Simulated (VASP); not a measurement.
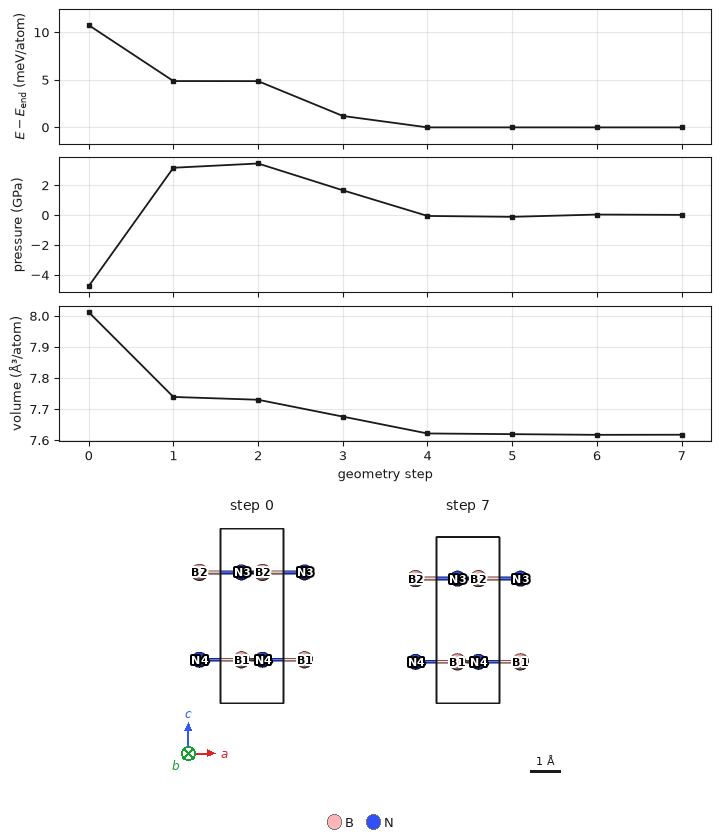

First and last geometry of a relaxation of crystalline BN (set up in P6_3/mmc), with the history of the run. Style: ball-and-stick. Shown: the cell of the calculation, along the b axis.

The run lets cell and atoms move.

The calculation used VASP, Kohn-Sham DFT of a periodic cell, PBE with D3(BJ), VASP PAW PBE potentials, recommended.

Input
```
ALGO = Normal
EDIFF = 1E-7
EDIFFG = -0.002
ENCUT = 350
GGA = PE
IBRION = 2
ISIF = 3
ISMEAR = 0
IVDW = 12
LASPH = True
LCHARG = False
LREAL = False
LWAVE = False
NELM = 80
NSW = 80
PREC = Accurate
SIGMA = 0.02
```

Run as
```bash
cat potpaw_PBE.64/B/POTCAR potpaw_PBE.64/N/POTCAR > POTCAR
mpirun -np 1 vasp_std > vasp.out
```

Q: What do the curves and the structures tell?

A: It converged. Over 7 geometry steps the energy falls by 10.8 meV per atom. All forces vanish by symmetry, so only the cell relaxes. Pressure: −4.75 GPa at the start and 0.03 GPa at the end. No atom moves by more than 0.005 Å relative to the cell. The drawn cell changes as follows: a = b 2.489 → 2.487 Å (−0.1 %), c 5.974 → 5.691 Å (−4.7 %); the volume changes by −4.9 %. The space group stays P6_3/mmc (No. 194).

Cost: the PBE+D3(BJ) cell relaxation behind this (4 atoms in its input) took 33 s of wall time on one MPI rank of Intel Xeon Platinum 8559C (Emerald Rapids). The host was shared, so the time is rough.

A second look at the settings:

A setting needs another look in the VASP run above. ENCUT = 350 eV lies below the default cutoff (ENMAX) of the N potential. An incomplete basis shows most in the stress, where it acts as a false pressure (Pulay stress), and so also in a relaxed cell. The usual choice for stresses is about 1.3 times the largest ENMAX.

The run was repeated with this line in the INCAR, all else as before:

```
ENCUT = 520
```

|  | first run | second run |
| --- | --- | --- |
| relaxed volume per atom (Å³) | 7.62 | 8.78 |
| relaxed length of the first cell vector (Å) | 2.487 | 2.507 |
| relaxed length of the third cell vector (Å) | 5.691 | 6.457 |
| gap on the k mesh (eV) | 4.07 | 4.23 |

With the change the relaxed volume per atom grows by 1.16 Å³ (15 %) and the gap rises by 0.16 eV. As far as this setting goes, the second run's values are the better ones. But the second run ends far from its input cell, whose plane waves it kept, so it should be relaxed again from there. The other settings and the input cell are as before, and weren't tested. The table's cell vectors are those of the input file, which needn't be the axes named or drawn above.

Both runs used VASP 6.6.1, the later one in a build with local bug fixes that don't change this comparison. The second took 135 s on one core of an Intel Xeon Platinum 8259CL, on a shared host.
